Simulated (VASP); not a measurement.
Geometry relaxation of SiC (part 2 of 2)

The same run, continued: SiC (P6₃mc, 4 atoms in the cell); Kohn-Sham DFT of a periodic cell, PBE, VASP PAW PBE potentials, recommended, no spin polarisation (VASP 6.6.1); cutoff 200 eV, 12×12×6 k-mesh, Gaussian smearing of 0.02 eV. The structure derives from an entry of the Crystallography Open Database.

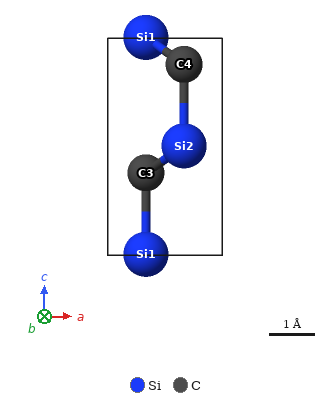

*The geometry at step 3, counting from 0 (ball-and-stick view of the cell of the calculation, along the b axis; atoms are numbered from 1 in the order of the input).*

### Parts of OUTCAR, continued
```
  FORCE on cell =-STRESS in cart. coord.  units (eV):
  Direction    XX          YY          ZZ          XY          YZ          ZX
  --------------------------------------------------------------------------------------
  -------------------------------------------------------------------------------------
  Total        1.2824119      1.2824119      1.0888375      0.0000000      0.0000000      0.0000000
  in kB       55.4518162     55.4518161     47.0816096      0.0000000      0.0000000      0.0000000
  external PRESSURE =      52.6617473 kB  Pullay stress =       0.0000000 kB

 VOLUME and BASIS-vectors are now :
 -----------------------------------------------------------------------------
  energy-cutoff  :      200.00
  volume of cell :       37.05
      direct lattice vectors                 reciprocal lattice vectors
     2.964404453 -0.000000000  0.000000000     0.337335885  0.194760964  0.000000000
    -1.482202226  2.567249561 -0.000000000     0.000000000  0.389521928  0.000000000
     0.000000000  0.000000000  4.868742399    -0.000000000 -0.000000000  0.205391848

 POSITION                                       TOTAL-FORCE (eV/Angst)
 -----------------------------------------------------------------------------------
     -0.00000      1.71150      0.02247         0.000000      0.000000      0.030277
      1.48220      0.85575      2.45684        -0.000000      0.000000      0.030277
     -0.00000      1.71150      1.85199        -0.000000      0.000000     -0.030277
      1.48220      0.85575      4.28636         0.000000      0.000000     -0.030277
 -----------------------------------------------------------------------------------
    total drift:                               -0.000003      0.000004      0.000526

  FREE ENERGIE OF THE ION-ELECTRON SYSTEM (eV)
  ---------------------------------------------------
  free  energy   TOTEN  =       -29.8246989836 eV

  energy  without entropy=      -29.8246989836  energy(sigma->0) =      -29.82469898

--------------------------------------- Ionic step        3  -------------------------------------------

 number of electron      16.0000001 magnetization

------------------------ aborting loop because EDIFF is reached ----------------------------------------

  FORCE on cell =-STRESS in cart. coord.  units (eV):
  Direction    XX          YY          ZZ          XY          YZ          ZX
  --------------------------------------------------------------------------------------
  -------------------------------------------------------------------------------------
  Total        0.0037629      0.0037629     -0.0130011      0.0000000      0.0000000      0.0000000
  in kB        0.1601165      0.1601165     -0.5532097      0.0000000      0.0000000      0.0000000
  external PRESSURE =      -0.0776589 kB  Pullay stress =       0.0000000 kB

 VOLUME and BASIS-vectors are now :
 -----------------------------------------------------------------------------
  energy-cutoff  :      200.00
  volume of cell :       37.65
      direct lattice vectors                 reciprocal lattice vectors
     2.980949443 -0.000000000  0.000000000     0.335463589  0.193679994  0.000000000
    -1.490474722  2.581577943 -0.000000000     0.000000000  0.387359988  0.000000000
     0.000000000  0.000000000  4.892827028    -0.000000000 -0.000000000  0.204380820

 POSITION                                       TOTAL-FORCE (eV/Angst)
 -----------------------------------------------------------------------------------
     -0.00000      1.72105      0.02278        -0.000000     -0.000000      0.006507
      1.49047      0.86053      2.46919         0.000000     -0.000000      0.006507
     -0.00000      1.72105      1.86096        -0.000000      0.000000     -0.006507
      1.49047      0.86053      4.30738        -0.000000     -0.000000     -0.006507
 -----------------------------------------------------------------------------------
    total drift:                               -0.000003      0.000004      0.000590

  FREE ENERGIE OF THE ION-ELECTRON SYSTEM (eV)
  ---------------------------------------------------
  free  energy   TOTEN  =       -29.8344537346 eV

  energy  without entropy=      -29.8344537346  energy(sigma->0) =      -29.83445373

--------------------------------------- Ionic step        4  -------------------------------------------

 number of electron      16.0000001 magnetization

------------------------ aborting loop because EDIFF is reached ----------------------------------------

  FORCE on cell =-STRESS in cart. coord.  units (eV):
  Direction    XX          YY          ZZ          XY          YZ          ZX
  --------------------------------------------------------------------------------------
  -------------------------------------------------------------------------------------
  Total        0.0186257      0.0186257     -0.0001258      0.0000000      0.0000000      0.0000000
  in kB        0.7926955      0.7926954     -0.0053537      0.0000000      0.0000000      0.0000000
  external PRESSURE =       0.5266791 kB  Pullay stress =       0.0000000 kB

 VOLUME and BASIS-vectors are now :
 -----------------------------------------------------------------------------
  energy-cutoff  :      200.00
  volume of cell :       37.65
      direct lattice vectors                 reciprocal lattice vectors
     2.980754399 -0.000000000  0.000000000     0.335485540  0.193692667  0.000000000
    -1.490377199  2.581409030 -0.000000000     0.000000000  0.387385334  0.000000000
     0.000000000  0.000000000  4.892543101    -0.000000000 -0.000000000  0.204392681

 POSITION                                       TOTAL-FORCE (eV/Angst)
 -----------------------------------------------------------------------------------
     -0.00000      1.72094      0.02277        -0.000000      0.000000      0.006794
      1.49038      0.86047      2.46904         0.000000     -0.000000      0.006794
     -0.00000      1.72094      1.86086         0.000000     -0.000000     -0.006794
      1.49038      0.86047      4.30713        -0.000000      0.000000     -0.006794
 -----------------------------------------------------------------------------------
    total drift:                               -0.000003      0.000004      0.000573

  FREE ENERGIE OF THE ION-ELECTRON SYSTEM (eV)
  ---------------------------------------------------
  free  energy   TOTEN  =       -29.8344529569 eV

  energy  without entropy=      -29.8344529569  energy(sigma->0) =      -29.83445296

--------------------------------------- Ionic step        5  -------------------------------------------

 number of electron      16.0000001 magnetization

------------------------ aborting loop because EDIFF is reached ----------------------------------------

  FORCE on cell =-STRESS in cart. coord.  units (eV):
  Direction    XX          YY          ZZ          XY          YZ          ZX
  --------------------------------------------------------------------------------------
  -------------------------------------------------------------------------------------
  Total       -0.0342216     -0.0342216      0.0166242     -0.0000000      0.0000000      0.0000000
  in kB       -1.4558703     -1.4558703      0.7072348     -0.0000000      0.0000000      0.0000000
  external PRESSURE =      -0.7348353 kB  Pullay stress =       0.0000000 kB

 VOLUME and BASIS-vectors are now :
 -----------------------------------------------------------------------------
  energy-cutoff  :      200.00
  volume of cell :       37.66
      direct lattice vectors                 reciprocal lattice vectors
     2.981340729 -0.000000000  0.000000000     0.335419561  0.193654574  0.000000000
    -1.490670365  2.581916807 -0.000000000     0.000000000  0.387309148  0.000000000
     0.000000000  0.000000000  4.892536601    -0.000000000 -0.000000000  0.204392952

 POSITION                                       TOTAL-FORCE (eV/Angst)
 -----------------------------------------------------------------------------------
     -0.00000      1.72128      0.02306        -0.000000     -0.000000     -0.010675
      1.49067      0.86064      2.46933         0.000000      0.000000     -0.010675
     -0.00000      1.72128      1.86057         0.000000     -0.000000      0.010675
      1.49067      0.86064      4.30684        -0.000000      0.000000      0.010675
 -----------------------------------------------------------------------------------
    total drift:                               -0.000003      0.000004      0.000644

  FREE ENERGIE OF THE ION-ELECTRON SYSTEM (eV)
  ---------------------------------------------------
  free  energy   TOTEN  =       -29.8344471006 eV

  energy  without entropy=      -29.8344471006  energy(sigma->0) =      -29.83444710

--------------------------------------- Ionic step        6  -------------------------------------------

 number of electron      16.0000001 magnetization

 Free energy of the ion-electron system (eV)
  ---------------------------------------------------
  ext. energy  EPLUGINS =         0.00000000
  ---------------------------------------------------
  free energy    TOTEN  =       -29.83445555 eV

  energy without entropy =      -29.83445555  energy(sigma->0) =      -29.83445555

 E-fermi :   9.7204     XC(G=0): -11.7837

 val. band max:        9.6269038145   @ k =   0.0000   0.0000   0.0000
 cond. band min:      11.5401963024   @ k =   0.3333   0.3333   0.0000
 fundamental gap:      1.9132924879
 Fermi energy:         9.7203826208

 k-point     1 :       0.0000    0.0000    0.0000
  band No.  band energies     occupation
      1      -7.1117      2.00000
      2      -3.2529      2.00000
      3       0.1311      2.00000
      4       8.1374      2.00000
      5       8.1374      2.00000
      6       9.3472      2.00000
      7       9.6269      2.00000
      8       9.6269      2.00000
      9      14.9285      0.00000
     10      16.3575      0.00000
     11      16.6772      0.00000
     12      16.6772      0.00000

 k-point     2 :       0.0833    0.0000    0.0000
  band No.  band energies     occupation
      1      -6.9824      2.00000
      2      -3.1452      2.00000
      3       0.2547      2.00000
      4       7.3610      2.00000
      5       7.8938      2.00000
      6       9.0608      2.00000
      7       9.2786      2.00000
      8       9.5244      2.00000
      9      15.3294      0.00000
     10      16.1984      0.00000
     11      16.8772      0.00000
     12      16.9592      0.00000

 k-point     3 :       0.1667    0.0000    0.0000
  band No.  band energies     occupation
      1      -6.5986      2.00000
      2      -2.8323      2.00000
      3       0.6261      2.00000
      4       5.7712      2.00000
      5       7.3158      2.00000
      6       7.8290      2.00000
      7       8.9371      2.00000
      8       9.2252      2.00000
      9      14.7482      0.00000
     10      16.8591      0.00000
     11      17.1197      0.00000
     12      17.5656      0.00000

 k-point     4 :       0.2500    0.0000    0.0000
  band No.  band energies     occupation
      1      -5.9717      2.00000
      2      -2.3500      2.00000
      3       1.2178      2.00000
      4       4.0106      2.00000
      5       6.3491      2.00000
      6       6.7917      2.00000
      7       8.3695      2.00000
      8       8.9067      2.00000
      9      13.8001      0.00000
     10      15.5526      0.00000
     11      17.5595      0.00000
     12      17.6853      0.00000

 k-point     5 :       0.3333    0.0000    0.0000
  band No.  band energies     occupation
      1      -5.1284      2.00000
      2      -1.8360      2.00000
      3       1.7329      2.00000
      4       2.7154      2.00000
      5       4.8689      2.00000
      6       6.3239      2.00000
      7       7.4818      2.00000
      8       8.5827      2.00000
      9      13.0249      0.00000
     10      14.5450      0.00000
     11      17.3676      0.00000
     12      17.4151      0.00000

 [... the levels of 18 k-points are left out ...]

 k-point    24 :       0.3333    0.0000    0.1667
  band No.  band energies     occupation
      1      -4.9910      2.00000
      2      -2.2565      2.00000
      3       1.7795      2.00000
      4       3.3917      2.00000
      5       4.4264      2.00000
      6       6.4198      2.00000
      7       7.7583      2.00000
      8       8.3710      2.00000
      9      13.0467      0.00000
     10      14.1388      0.00000
     11      16.9312      0.00000
     12      17.8170      0.00000

 [... further k-points ...]

------------------------ aborting loop because EDIFF is reached ----------------------------------------

  FORCE on cell =-STRESS in cart. coord.  units (eV):
  Direction    XX          YY          ZZ          XY          YZ          ZX
  --------------------------------------------------------------------------------------
  -------------------------------------------------------------------------------------
  Total        0.0001333      0.0001333      0.0055701      0.0000000      0.0000000      0.0000000
  in kB        0.0056737      0.0056737      0.2370270      0.0000000      0.0000000      0.0000000
  external PRESSURE =       0.0827914 kB  Pullay stress =       0.0000000 kB

 VOLUME and BASIS-vectors are now :
 -----------------------------------------------------------------------------
  energy-cutoff  :      200.00
  volume of cell :       37.65
      direct lattice vectors                 reciprocal lattice vectors
     2.980960640 -0.000000000  0.000000000     0.335462329  0.193679266  0.000000000
    -1.490480320  2.581587640 -0.000000000     0.000000000  0.387358533  0.000000000
     0.000000000  0.000000000  4.892540815    -0.000000000 -0.000000000  0.204392776

 POSITION                                       TOTAL-FORCE (eV/Angst)
 -----------------------------------------------------------------------------------
     -0.00000      1.72106      0.02287         0.000000      0.000000      0.000683
      1.49048      0.86053      2.46914        -0.000000     -0.000000      0.000683
     -0.00000      1.72106      1.86076         0.000000      0.000000     -0.000683
      1.49048      0.86053      4.30703        -0.000000     -0.000000     -0.000683
 -----------------------------------------------------------------------------------
    total drift:                               -0.000003      0.000004      0.000512

  FREE ENERGIE OF THE ION-ELECTRON SYSTEM (eV)
  ---------------------------------------------------
  free  energy   TOTEN  =       -29.8344555483 eV

  energy  without entropy=      -29.8344555483  energy(sigma->0) =      -29.83445555

 reached required accuracy - stopping structural energy minimisation
```

### CONTCAR
```
SiC
   1.00000000000000
     2.9809606401765261   -0.0000000000001881    0.0000000000000000
    -1.4904803200385890    2.5815876402363784   -0.0000000000000000
     0.0000000000000000    0.0000000000000000    4.8925408145573233
  Si              C
     2     2
Direct
     0.3333333300000021    0.6666666699999979    0.0046751050514073
     0.6666666699999979    0.3333333300000021    0.5046751050514072
     0.3333333300000021    0.6666666699999979    0.3803248949485907
     0.6666666699999979    0.3333333300000021    0.8803248949485908

  0.00000000E+00  0.00000000E+00  0.00000000E+00
  0.00000000E+00  0.00000000E+00  0.00000000E+00
  0.00000000E+00  0.00000000E+00  0.00000000E+00
  0.00000000E+00  0.00000000E+00  0.00000000E+00
```

### Trajectory as extended XYZ (Å, eV, eV/Å), 6 frames, from step=0 to step=5
```
4
Lattice="2.9907 0.0000 0.0000 -1.4954 2.5900 0.0000 0.0000 0.0000 4.9070" Properties=species:S:1:pos:R:3:forces:R:3 step=0 energy=-29.83110
Si    0.0000    1.7267    0.0230    0.0000   0.0000  -0.0063
Si    1.4954    0.8633    2.4765    0.0000   0.0000  -0.0063
C     0.0000    1.7267    1.8663    0.0000   0.0000   0.0063
C     1.4954    0.8633    4.3198    0.0000   0.0000   0.0063
4
Lattice="2.9644 -0.0000 0.0000 -1.4822 2.5672 -0.0000 0.0000 0.0000 4.8687" Properties=species:S:1:pos:R:3:forces:R:3 step=1 energy=-29.82470
Si    0.0000    1.7115    0.0225    0.0000   0.0000   0.0303
Si    1.4822    0.8558    2.4568    0.0000   0.0000   0.0303
C     0.0000    1.7115    1.8520    0.0000   0.0000  -0.0303
C     1.4822    0.8558    4.2864    0.0000   0.0000  -0.0303
4
Lattice="2.9809 -0.0000 0.0000 -1.4905 2.5816 -0.0000 0.0000 0.0000 4.8928" Properties=species:S:1:pos:R:3:forces:R:3 step=2 energy=-29.83445
Si    0.0000    1.7211    0.0228    0.0000   0.0000   0.0065
Si    1.4905    0.8605    2.4692    0.0000   0.0000   0.0065
C     0.0000    1.7211    1.8610    0.0000   0.0000  -0.0065
C     1.4905    0.8605    4.3074    0.0000   0.0000  -0.0065
4
Lattice="2.9808 -0.0000 0.0000 -1.4904 2.5814 -0.0000 0.0000 0.0000 4.8925" Properties=species:S:1:pos:R:3:forces:R:3 step=3 energy=-29.83445
Si    0.0000    1.7209    0.0228    0.0000   0.0000   0.0068
Si    1.4904    0.8605    2.4690    0.0000   0.0000   0.0068
C     0.0000    1.7209    1.8609    0.0000   0.0000  -0.0068
C     1.4904    0.8605    4.3071    0.0000   0.0000  -0.0068
4
Lattice="2.9813 -0.0000 0.0000 -1.4907 2.5819 -0.0000 0.0000 0.0000 4.8925" Properties=species:S:1:pos:R:3:forces:R:3 step=4 energy=-29.83445
Si    0.0000    1.7213    0.0231    0.0000   0.0000  -0.0107
Si    1.4907    0.8606    2.4693    0.0000   0.0000  -0.0107
C     0.0000    1.7213    1.8606    0.0000   0.0000   0.0107
C     1.4907    0.8606    4.3068    0.0000   0.0000   0.0107
4
Lattice="2.9810 -0.0000 0.0000 -1.4905 2.5816 -0.0000 0.0000 0.0000 4.8925" Properties=species:S:1:pos:R:3:forces:R:3 step=5 energy=-29.83446
Si    0.0000    1.7211    0.0229    0.0000   0.0000   0.0007
Si    1.4905    0.8605    2.4691    0.0000   0.0000   0.0007
C     0.0000    1.7211    1.8608    0.0000   0.0000  -0.0007
C     1.4905    0.8605    4.3070    0.0000   0.0000  -0.0007
```

This output came from the following input.

### INCAR
```
SYSTEM = SiC
PREC = Accurate
ENCUT = 200
EDIFF = 1E-7
ISMEAR = 0
SIGMA = 0.02
LREAL = .False.
LASPH = .True.
NELM = 80
ALGO = Normal
ISIF = 3
LWAVE = .False.
LCHARG = .False.
GGA = PE
IBRION = 2
NSW = 80
EDIFFG = -0.002
```

### KPOINTS
```
Automatic mesh
0
Gamma
  12 12 6
  0 0 0
```

### POSCAR
```
SiC                                     
1.0
    2.9907016663      0.0000000000      0.0000000000
   -1.4953508331      2.5900236163      0.0000000000
    0.0000000000      0.0000000000      4.9070233906
  Si              C             
     2     2
Direct
     0.3333333300000021    0.6666666699999979    0.0046774986729543
     0.6666666699999979    0.3333333300000021    0.5046774986729543
     0.3333333300000021    0.6666666699999979    0.3803225013270438
     0.6666666699999979    0.3333333300000021    0.8803225013270437
```

Launch command:
```bash
cat potpaw_PBE.64/Si/POTCAR potpaw_PBE.64/C/POTCAR > POTCAR
mpirun -np 1 vasp_std > vasp.out
```

### Key numbers

```tsv
quantity	value
outcome	converged
space group (tolerance 0.01 Å)	P6₃mc (186)
electrons treated	16
free energy	−29.8345 eV
gap on the k-point mesh	1.91 eV
pressure	0.01 GPa
final volume	37.65 Å³
largest force (length of the vector) at the end	0.001 eV/Å
final cell	a = 2.981 Å, b = 2.981 Å, c = 4.893 Å, α = 90.00°, β = 90.00°, γ = 120.00°
hardware	1 thread of Intel Xeon @ 2.50GHz (Skylake/Cascade Lake), 96 GiB of memory available, shared host
wall time	27 s
peak memory	0.11 GiB
```

Follow-up:

There is a fault in the input of the VASP run above. ENCUT = 200 eV lies below the default cutoff (ENMAX) of the C potential. An incomplete basis shows most in the stress, where it acts as a false pressure (Pulay stress), and so also in a relaxed cell. The usual choice for stresses is about 1.3 times the largest ENMAX.

The run was repeated with this line in the INCAR, and nothing else changed:

```
ENCUT = 520
```

|  | first run | second run |
| --- | --- | --- |
| relaxed volume per atom (Å³) | 9.41 | 10.50 |
| relaxed length of the first cell vector (Å) | 2.981 | 3.092 |
| relaxed length of the third cell vector (Å) | 4.893 | 5.074 |
| gap on the k mesh (eV) | 1.91 | 2.30 |

With the change the relaxed volume per atom grows by 1.09 Å³ (12 %) and the gap rises by 0.39 eV. As far as this setting goes, the second run's values are the better ones. But the second run ends far from its input cell, whose plane waves it kept, so it should be relaxed again from there. The other settings and the input cell are as before, and weren't tested.

Both runs used VASP 6.6.1, the later one in a build with local bug fixes that don't change this comparison. The second took 81 s on one core of an Intel Xeon 6975P-C, on a shared host.
